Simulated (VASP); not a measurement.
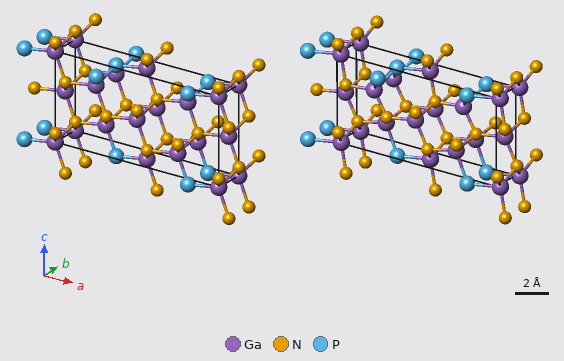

Two geometries of a crystal of Ga4PN3 (a generated structure, set up in Cm), drawn at one scale. One is the start of a relaxation, the other its converged end. Style: ball-and-stick. Shown: the conventional cell (2 times the calculation's cell), slightly off an axis. Lengths and directions refer to the drawn axes.

All numbers below come from Kohn-Sham DFT of a periodic cell, LDA, VASP PAW LDA potentials, recommended in VASP 6.6.1. Set-up: plane-wave cutoff 300 eV; k-point mesh 4 × 4 × 3; occupations gaussian; smearing width 0.02 eV; no spin polarisation.

Which of the two is the end point?

The right one is the relaxed one. The run lets cell and atoms move. Over 29 geometry steps the energy falls by 285 meV per atom. The largest force component goes from 5.9 to 0.0024 eV/Å. Pressure: −11.24 GPa at the start and −0.01 GPa at the end. The largest moves relative to the cell, 0.27 Å, are those of Ga atoms. Largest moves by element: Ga 0.27 Å, N 0.10 Å, P 0.05 Å. The volume changes by −8.2 %, with a 11.124 → 10.839 Å (−2.6 %), b 3.354 → 3.255 Å (−2.9 %), c 5.809 → 5.645 Å (−2.8 %), β 100.0° → 100.3°. Near-neighbour distances that change, for instance: Ga–P 2.054 → 2.224 Å, Ga–N 2.054 → 1.890 Å, Ga–N 2.054 → 1.919 Å, Ga–P 2.054 → 2.188 Å. Bond angles that change, for instance: P–Ga–P 109.5° → 96.6°, Ga–P–Ga 109.5° → 96.6°, N–Ga–N 109.5° → 120.8°. The space group stays Cm (No. 8).

The LDA cell relaxation behind this (8 atoms in its input) took 5.7 min of wall time on 2 MPI ranks of Intel Xeon Platinum 8259CL (Skylake/Cascade Lake). Launch command: `mpirun -np 2 vasp_std > vasp.out`. The host was shared with other jobs, which can slow a run.

Checking the settings:

A setting needs another look in the VASP run above. ENCUT = 300 eV lies below the default cutoff (ENMAX) of the N potential. An incomplete basis shows most in the stress, where it acts as a false pressure (Pulay stress), and so also in a relaxed cell. The usual choice for stresses is about 1.3 times the largest ENMAX.

The run was repeated with this line in the INCAR, all else as before:

```
ENCUT = 520
```

|  | first run | second run |
| --- | --- | --- |
| relaxed volume per atom (Å³) | 12.25 | 12.99 |
| relaxed length of the first cell vector (Å) | 3.255 | 3.320 |
| relaxed length of the second cell vector (Å) | 5.659 | 5.765 |
| relaxed length of the third cell vector (Å) | 5.645 | 5.764 |

With the change the relaxed volume per atom grows by 0.74 Å³ (6.0 %). As far as this setting goes, the second run's values are the better ones. The other settings and the input cell are as before, and weren't tested. The table's cell vectors are those of the input file, which needn't be the axes named or drawn above.

Both runs used VASP 6.6.1, the later one in a build with local bug fixes that don't change this comparison. The second took 9.7 min on one core of an Intel Xeon 6975P-C, on a shared host.
